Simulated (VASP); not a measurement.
# Run report: GaB3As4, geometry relaxation (part 4 of 4)

Continued. System: GaB3As4 (Cm, 8 atoms in the cell). Method: Kohn-Sham DFT of a periodic cell, PBEsol, VASP PAW PBE potentials, recommended, no spin polarisation (VASP 6.6.1); cutoff 200 eV, 7×7×4 k-mesh, Gaussian smearing of 0.02 eV. 

Geometry of the input (Å; fractional positions):
```
0.0000  2.5101  -2.5101
-2.5101  -5.0203  -2.5101
-5.0203  2.5101  2.5101
Ga 0.7500  0.5000  0.2500
B  0.0000  0.0000  0.0000
B  0.2500  0.5000  0.7500
B  0.5000  0.0000  0.5000
As 0.9375  0.8750  0.3125
As 0.1875  0.3750  0.0625
As 0.4375  0.8750  0.8125
As 0.6875  0.3750  0.5625
```

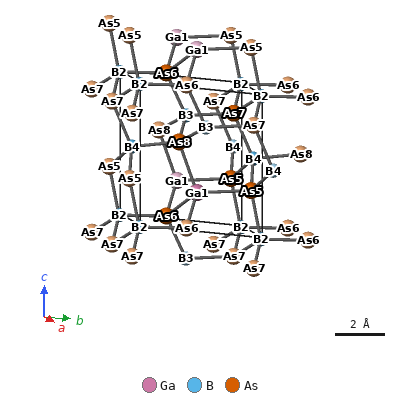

*The geometry at step 11, counting from 0 (ball-and-stick view of the cell of the calculation, seen slightly off an axis; neighbours outside the cell are drawn fainter; atoms are numbered from 1 in the order of the input).*

Trajectory as extended XYZ, continued
```
8
Lattice="0.0000 2.3836 -2.3836 -2.3779 -4.7627 -2.3791 -4.7576 2.3812 2.3812" Properties=species:S:1:pos:R:3:forces:R:3 step=1 energy=-43.53112
Ga   -2.3681    0.0034   -2.3802   -1.0666   0.1303   0.1303
B    -4.7560    2.3783    2.3783    1.2062   0.1742   0.1742
B    -4.7585    0.0049    0.0049    0.0621  -0.4575  -0.4575
B    -2.3872    2.3793   -0.0043   -0.8787   0.1540   0.1540
As   -3.6793   -1.3016   -3.6852    0.0367  -0.1160  -0.1160
As   -0.9682   -1.1924   -1.1924    0.0552  -0.0794  -0.0794
As   -5.9441   -1.1871   -1.1871    0.4868   0.7026   0.7026
As   -3.6807    1.3044   -1.0792    0.0983  -0.5083  -0.5083
8
Lattice="0.0000 2.4186 -2.4186 -2.4145 -4.8340 -2.4154 -4.8303 2.4169 2.4169" Properties=species:S:1:pos:R:3:forces:R:3 step=2 energy=-43.77643
Ga   -2.4075    0.0024   -2.4162   -0.7794   0.1063   0.1063
B    -4.8292    2.4148    2.4148    0.7361  -0.0075  -0.0075
B    -4.8310    0.0035    0.0035   -0.0211  -0.1192  -0.1192
B    -2.4212    2.4155   -0.0031   -0.7188   0.0200   0.0200
As   -3.7026   -1.2882   -3.7068   -0.6666  -0.7758  -0.7758
As   -1.0486   -1.2097   -1.2097    1.7716  -0.0981  -0.0981
As   -6.0359   -1.2060   -1.2060    0.3236   0.4728   0.4728
As   -3.7036    1.2902   -1.1284   -0.6455   0.4015   0.4015
8
Lattice="0.0000 2.4587 -2.4587 -2.4694 -4.9139 -2.4552 -4.9522 2.4608 2.4608" Properties=species:S:1:pos:R:3:forces:R:3 step=3 energy=-43.92508
Ga   -2.4999    0.0088   -2.4499    0.2994   0.0010   0.0010
B    -7.3859    0.0027   -2.4560    0.6394   0.1083   0.1083
B    -4.9512    0.0018    0.0018    0.2230  -0.1526  -0.1526
B    -2.5173    2.4579   -0.0008   -0.4924   0.0084   0.0084
As   -3.8409   -1.3633   -3.8220    0.1718   0.1418   0.1418
As   -0.9524   -1.2346   -1.2346   -1.4059   0.1016   0.1016
As   -6.1675   -1.2003   -1.2003    0.2888   0.3459   0.3459
As   -3.8444    1.3516   -1.1071    0.2760  -0.5543  -0.5543
8
Lattice="0.0000 2.4432 -2.4432 -2.4482 -4.8831 -2.4398 -4.9051 2.4439 2.4439" Properties=species:S:1:pos:R:3:forces:R:3 step=4 energy=-44.00957
Ga   -2.4643    0.0063   -2.4369   -0.0725   0.0338   0.0338
B    -7.3308    0.0014   -2.4418    0.6772   0.0671   0.0671
B    -4.9048    0.0024    0.0024    0.1278  -0.1384  -0.1384
B    -2.4803    2.4415   -0.0017   -0.5790   0.0146   0.0146
As   -3.7876   -1.3344   -3.7776   -0.0936  -0.1605  -0.1605
As   -0.9892   -1.2250   -1.2250   -0.3313   0.0150   0.0150
As   -6.1166   -1.2024   -1.2024    0.3067   0.3938   0.3938
As   -3.7902    1.3280   -1.1152   -0.0354  -0.2255  -0.2255
8
Lattice="0.0000 2.4235 -2.4235 -2.4459 -4.8764 -2.4530 -4.9184 2.4520 2.4520" Properties=species:S:1:pos:R:3:forces:R:3 step=5 energy=-44.06080
Ga   -2.4738   -0.0010   -2.4245   -0.1849  -0.0973  -0.0973
B    -7.3090   -0.0009   -2.4243    0.1981   0.0296   0.0296
B    -4.9083    0.0005    0.0005   -0.0224   0.1014   0.1014
B    -2.5156    2.4365    0.0130   -0.2958   0.0189   0.0189
As   -3.7998   -1.3581   -3.7816    0.0263   0.0010   0.0010
As   -0.9880   -1.2259   -1.2259    0.0160   0.0439   0.0439
As   -6.1106   -1.1793   -1.1793    0.1853   0.0543   0.0543
As   -3.8046    1.3169   -1.1066    0.0773  -0.1518  -0.1518
8
Lattice="0.0000 2.4189 -2.4189 -2.4453 -4.8749 -2.4560 -4.9215 2.4540 2.4540" Properties=species:S:1:pos:R:3:forces:R:3 step=6 energy=-44.06281
Ga   -2.4760   -0.0028   -2.4216   -0.2086  -0.1276  -0.1276
B    -7.3039   -0.0014   -2.4203    0.0857   0.0216   0.0216
B    -4.9091    0.0001    0.0001   -0.0543   0.1593   0.1593
B    -2.5239    2.4353    0.0164   -0.2285   0.0205   0.0205
As   -3.8026   -1.3637   -3.7825    0.0510   0.0381   0.0381
As   -0.9877   -1.2261   -1.2261    0.0954   0.0504   0.0504
As   -6.1092   -1.1739   -1.1739    0.1538  -0.0288  -0.0288
As   -3.8080    1.3143   -1.1045    0.1054  -0.1336  -0.1336
8
Lattice="0.0000 2.4235 -2.4235 -2.4456 -4.8578 -2.4343 -4.9162 2.4390 2.4390" Properties=species:S:1:pos:R:3:forces:R:3 step=7 energy=-44.06941
Ga   -2.4857    0.0004   -2.4231    0.2092  -0.1494  -0.1494
B    -7.2872    0.0070   -2.4165    0.0524   0.0348   0.0348
B    -4.9064    0.0040    0.0040    0.1240   0.0625   0.0625
B    -2.5381    2.4312    0.0077    0.1088  -0.0224  -0.0224
As   -3.8013   -1.3500   -3.7734   -0.1605  -0.0258  -0.0258
As   -0.9833   -1.2174   -1.2174   -0.1666   0.1179   0.1179
As   -6.0948   -1.1659   -1.1659   -0.0509  -0.0362  -0.0362
As   -3.8021    1.3079   -1.1156   -0.1164   0.0186   0.0186
8
Lattice="0.0000 2.4221 -2.4221 -2.4455 -4.8627 -2.4405 -4.9177 2.4433 2.4433" Properties=species:S:1:pos:R:3:forces:R:3 step=8 energy=-44.07069
Ga   -2.4829   -0.0005   -2.4227    0.0842  -0.1449  -0.1449
B    -7.2920    0.0046   -2.4176    0.0624   0.0312   0.0312
B    -4.9072    0.0029    0.0029    0.0718   0.0916   0.0916
B    -2.5341    2.4323    0.0102    0.0118  -0.0091  -0.0091
As   -3.8017   -1.3539   -3.7760   -0.0989  -0.0065  -0.0065
As   -0.9846   -1.2199   -1.2199   -0.0902   0.0980   0.0980
As   -6.0989   -1.1682   -1.1682    0.0098  -0.0346  -0.0346
As   -3.8038    1.3097   -1.1124   -0.0510  -0.0258  -0.0258
8
Lattice="0.0000 2.4253 -2.4253 -2.4479 -4.8674 -2.4421 -4.9187 2.4441 2.4441" Properties=species:S:1:pos:R:3:forces:R:3 step=9 energy=-44.07472
Ga   -2.4840   -0.0078   -2.4331    0.0524  -0.0609  -0.0609
B    -7.2895    0.0056   -2.4197   -0.0180   0.0227   0.0227
B    -4.9065    0.0073    0.0073   -0.0079   0.0362   0.0362
B    -2.5389    2.4343    0.0089    0.0480  -0.0476  -0.0476
As   -3.8083   -1.3556   -3.7810   -0.0769  -0.0339  -0.0339
As   -0.9880   -1.2163   -1.2163   -0.0242   0.0630   0.0630
As   -6.0984   -1.1707   -1.1707    0.0026   0.0297   0.0297
As   -3.8066    1.3076   -1.1178    0.0240  -0.0093  -0.0093
8
Lattice="0.0000 2.4267 -2.4267 -2.4490 -4.8695 -2.4428 -4.9192 2.4445 2.4445" Properties=species:S:1:pos:R:3:forces:R:3 step=10 energy=-44.07514
Ga   -2.4844   -0.0110   -2.4377    0.0383  -0.0254  -0.0254
B    -7.2883    0.0061   -2.4207   -0.0528   0.0191   0.0191
B    -4.9061    0.0093    0.0093   -0.0420   0.0126   0.0126
B    -2.5410    2.4351    0.0084    0.0642  -0.0644  -0.0644
As   -3.8113   -1.3564   -3.7831   -0.0674  -0.0458  -0.0458
As   -0.9895   -1.2147   -1.2147    0.0040   0.0483   0.0483
As   -6.0982   -1.1718   -1.1718   -0.0006   0.0575   0.0575
As   -3.8078    1.3066   -1.1201    0.0562  -0.0020  -0.0020
8
Lattice="-0.0000 2.4240 -2.4240 -2.4476 -4.8668 -2.4427 -4.9105 2.4416 2.4416" Properties=species:S:1:pos:R:3:forces:R:3 step=11 energy=-44.07665
Ga   -2.4796   -0.0174   -2.4414   -0.0517  -0.0100  -0.0100
B    -7.2777    0.0050   -2.4190   -0.0480   0.0276   0.0276
B    -4.8995    0.0111    0.0111   -0.0295   0.0017   0.0017
B    -2.5359    2.4293    0.0053    0.0160  -0.0210  -0.0210
As   -3.8125   -1.3598   -3.7839    0.0221  -0.0219  -0.0219
As   -0.9899   -1.2097   -1.2097    0.0714  -0.0005  -0.0005
As   -6.0883   -1.1706   -1.1706   -0.0083   0.0317   0.0317
As   -3.8004    1.3024   -1.1216    0.0281  -0.0075  -0.0075
8
Lattice="-0.0000 2.4242 -2.4242 -2.4477 -4.8670 -2.4427 -4.9110 2.4417 2.4417" Properties=species:S:1:pos:R:3:forces:R:3 step=12 energy=-44.07666
Ga   -2.4799   -0.0170   -2.4412   -0.0442  -0.0152  -0.0152
B    -7.2784    0.0051   -2.4191   -0.0485   0.0275   0.0275
B    -4.8999    0.0110    0.0110   -0.0308   0.0027   0.0027
B    -2.5362    2.4297    0.0055    0.0189  -0.0232  -0.0232
As   -3.8124   -1.3596   -3.7838    0.0162  -0.0226  -0.0226
As   -0.9899   -1.2100   -1.2100    0.0664   0.0037   0.0037
As   -6.0889   -1.1707   -1.1707   -0.0078   0.0338   0.0338
As   -3.8009    1.3027   -1.1216    0.0298  -0.0068  -0.0068
8
Lattice="0.0000 2.4257 -2.4257 -2.4515 -4.8693 -2.4435 -4.9121 2.4406 2.4406" Properties=species:S:1:pos:R:3:forces:R:3 step=13 energy=-44.07715
Ga   -2.4832   -0.0201   -2.4458    0.0088  -0.0098  -0.0098
B    -7.2850    0.0051   -2.4206    0.0064   0.0149   0.0149
B    -4.9041    0.0109    0.0109    0.0359  -0.0038  -0.0038
B    -2.5357    2.4276    0.0018   -0.0092   0.0088   0.0088
As   -3.8176   -1.3627   -3.7884    0.0201   0.0067   0.0067
As   -0.9887   -1.2084   -1.2084   -0.0088  -0.0073  -0.0073
As   -6.0927   -1.1705   -1.1705   -0.0243  -0.0041  -0.0041
As   -3.8008    1.3012   -1.1246   -0.0287  -0.0053  -0.0053
8
Lattice="0.0000 2.4254 -2.4254 -2.4507 -4.8688 -2.4434 -4.9118 2.4408 2.4408" Properties=species:S:1:pos:R:3:forces:R:3 step=14 energy=-44.07718
Ga   -2.4825   -0.0194   -2.4449   -0.0043  -0.0150  -0.0150
B    -7.2837    0.0051   -2.4203   -0.0046   0.0179   0.0179
B    -4.9032    0.0109    0.0109    0.0224  -0.0020  -0.0020
B    -2.5358    2.4280    0.0026   -0.0032   0.0026   0.0026
As   -3.8166   -1.3620   -3.7875    0.0195   0.0011   0.0011
As   -0.9889   -1.2088   -1.2088    0.0071  -0.0040  -0.0040
As   -6.0919   -1.1705   -1.1705   -0.0205   0.0045   0.0045
As   -3.8008    1.3015   -1.1240   -0.0163  -0.0051  -0.0051
8
Lattice="0.0000 2.4255 -2.4255 -2.4508 -4.8688 -2.4434 -4.9119 2.4408 2.4408" Properties=species:S:1:pos:R:3:forces:R:3 step=15 energy=-44.07718
Ga   -2.4826   -0.0195   -2.4450   -0.0018  -0.0118  -0.0118
B    -7.2838    0.0051   -2.4203   -0.0037   0.0174   0.0174
B    -4.9033    0.0109    0.0109    0.0237  -0.0023  -0.0023
B    -2.5358    2.4280    0.0025   -0.0040   0.0030   0.0030
As   -3.8167   -1.3621   -3.7876    0.0196   0.0013   0.0013
As   -0.9889   -1.2087   -1.2087    0.0052  -0.0051  -0.0051
As   -6.0920   -1.1705   -1.1705   -0.0212   0.0030   0.0030
As   -3.8008    1.3014   -1.1240   -0.0179  -0.0054  -0.0054
8
Lattice="0.0000 2.4246 -2.4246 -2.4514 -4.8692 -2.4446 -4.9130 2.4413 2.4413" Properties=species:S:1:pos:R:3:forces:R:3 step=16 energy=-44.07726
Ga   -2.4834   -0.0211   -2.4457    0.0006   0.0020   0.0020
B    -7.2860    0.0053   -2.4192   -0.0060   0.0011   0.0011
B    -4.9037    0.0110    0.0110    0.0001  -0.0041  -0.0041
B    -2.5364    2.4276    0.0030   -0.0112   0.0021   0.0021
As   -3.8170   -1.3633   -3.7879   -0.0030   0.0045   0.0045
As   -0.9886   -1.2089   -1.2089    0.0069  -0.0006  -0.0006
As   -6.0943   -1.1704   -1.1704   -0.0005   0.0009   0.0009
As   -3.8022    1.3006   -1.1240    0.0132  -0.0060  -0.0060
8
Lattice="0.0000 2.4246 -2.4246 -2.4514 -4.8692 -2.4445 -4.9129 2.4412 2.4412" Properties=species:S:1:pos:R:3:forces:R:3 step=17 energy=-44.07726
Ga   -2.4834   -0.0210   -2.4456   -0.0001  -0.0012  -0.0012
B    -7.2858    0.0053   -2.4193   -0.0059   0.0030   0.0030
B    -4.9036    0.0110    0.0110    0.0023  -0.0036  -0.0036
B    -2.5363    2.4276    0.0030   -0.0105   0.0024   0.0024
As   -3.8170   -1.3632   -3.7879   -0.0007   0.0045   0.0045
As   -0.9887   -1.2089   -1.2089    0.0069  -0.0008  -0.0008
As   -6.0941   -1.1704   -1.1704   -0.0024   0.0016   0.0016
As   -3.8020    1.3007   -1.1240    0.0105  -0.0058  -0.0058
8
Lattice="0.0000 2.4245 -2.4245 -2.4509 -4.8682 -2.4438 -4.9131 2.4410 2.4410" Properties=species:S:1:pos:R:3:forces:R:3 step=18 energy=-44.07728
Ga   -2.4832   -0.0209   -2.4454    0.0126   0.0040   0.0040
B    -7.2858    0.0062   -2.4183   -0.0013   0.0012   0.0012
B    -4.9033    0.0111    0.0111    0.0035  -0.0031  -0.0031
B    -2.5369    2.4275    0.0030   -0.0034   0.0028   0.0028
As   -3.8165   -1.3625   -3.7869   -0.0130   0.0011   0.0011
As   -0.9881   -1.2087   -1.2087   -0.0002  -0.0027  -0.0027
As   -6.0941   -1.1697   -1.1697   -0.0025   0.0001   0.0001
As   -3.8016    1.3005   -1.1240    0.0044  -0.0035  -0.0035
8
Lattice="0.0000 2.4245 -2.4245 -2.4510 -4.8683 -2.4438 -4.9130 2.4410 2.4410" Properties=species:S:1:pos:R:3:forces:R:3 step=19 energy=-44.07728
Ga   -2.4833   -0.0209   -2.4454    0.0106   0.0005   0.0005
B    -7.2858    0.0061   -2.4184   -0.0016   0.0020   0.0020
B    -4.9033    0.0111    0.0111    0.0037  -0.0024  -0.0024
B    -2.5368    2.4275    0.0030   -0.0039   0.0034   0.0034
As   -3.8166   -1.3625   -3.7870   -0.0119   0.0020   0.0020
As   -0.9882   -1.2087   -1.2087    0.0008  -0.0024  -0.0024
As   -6.0941   -1.1698   -1.1698   -0.0028   0.0006   0.0006
As   -3.8017    1.3005   -1.1240    0.0051  -0.0037  -0.0037
8
Lattice="0.0000 2.4244 -2.4244 -2.4511 -4.8683 -2.4440 -4.9133 2.4411 2.4411" Properties=species:S:1:pos:R:3:forces:R:3 step=20 energy=-44.07730
Ga   -2.4830   -0.0211   -2.4455    0.0085  -0.0003  -0.0003
B    -7.2865    0.0063   -2.4181   -0.0024  -0.0005  -0.0005
B    -4.9033    0.0109    0.0109    0.0030  -0.0021  -0.0021
B    -2.5374    2.4277    0.0033   -0.0025   0.0014   0.0014
As   -3.8172   -1.3625   -3.7869   -0.0094   0.0023   0.0023
As   -0.9879   -1.2088   -1.2088    0.0037  -0.0021  -0.0021
As   -6.0947   -1.1697   -1.1697   -0.0020   0.0009   0.0009
As   -3.8015    1.3001   -1.1243    0.0011   0.0004   0.0004
```

Key numbers

| quantity | value |
| --- | --- |
| outcome | converged |
| space group (tolerance 0.01 Å) | Cm (8) |
| electrons treated | 42 |
| free energy | −44.0773 eV |
| Fermi energy | 7.137 eV |
| gap on the k-point mesh | 0.22 eV |
| pressure | 0.00 GPa |
| final volume | 116.11 Å³ |
| largest force (length of the vector) at the end | 0.010 eV/Å |
| final cell | a = 3.429 Å, b = 5.973 Å, c = 6.005 Å, α = 99.32°, β = 90.00°, γ = 106.68° |
| hardware | 2 threads of Intel Xeon (Granite Rapids), 64 GiB of memory available, shared host |
| wall time | 2.2 min (CPU time 4.4 min) |
| peak memory | 0.16 GiB |

The volume changed by more than 5 % on the plane waves of the start, so the result carries a basis error; a second relaxation from the end is advised.

A closer look at the VASP input:

A setting needs another look in the VASP run above. ENCUT = 200 eV lies below the default cutoff (ENMAX) of the B potential. An incomplete basis shows most in the stress, where it acts as a false pressure (Pulay stress), and so also in a relaxed cell. The usual choice for stresses is about 1.3 times the largest ENMAX.

The run was repeated with this line in the INCAR, and nothing else changed:

```
ENCUT = 420
```

|  | first run | second run |
| --- | --- | --- |
| relaxed volume per atom (Å³) | 14.51 | 15.65 |
| relaxed length of the first cell vector (Å) | 3.429 | 3.514 |
| relaxed length of the second cell vector (Å) | 5.973 | 6.117 |
| relaxed length of the third cell vector (Å) | 6.005 | 6.167 |
| gap on the k mesh (eV) | 0.22 | 0.43 |

With the change the relaxed volume per atom grows by 1.14 Å³ (7.9 %) and the gap rises by 0.21 eV. As far as this setting goes, the second run's values are the better ones. The other settings and the input cell are as before, and weren't tested.

Both runs used VASP 6.6.1, the later one in a build with local bug fixes that don't change this comparison. The second took 36 min on one core of an Intel Xeon Platinum 8375C, on a shared host.

The run was started with:

```sh
cat potpaw_PBE.64/Ga_d/POTCAR potpaw_PBE.64/B/POTCAR potpaw_PBE.64/As/POTCAR > POTCAR
mpirun -np 2 vasp_std > vasp.out
```
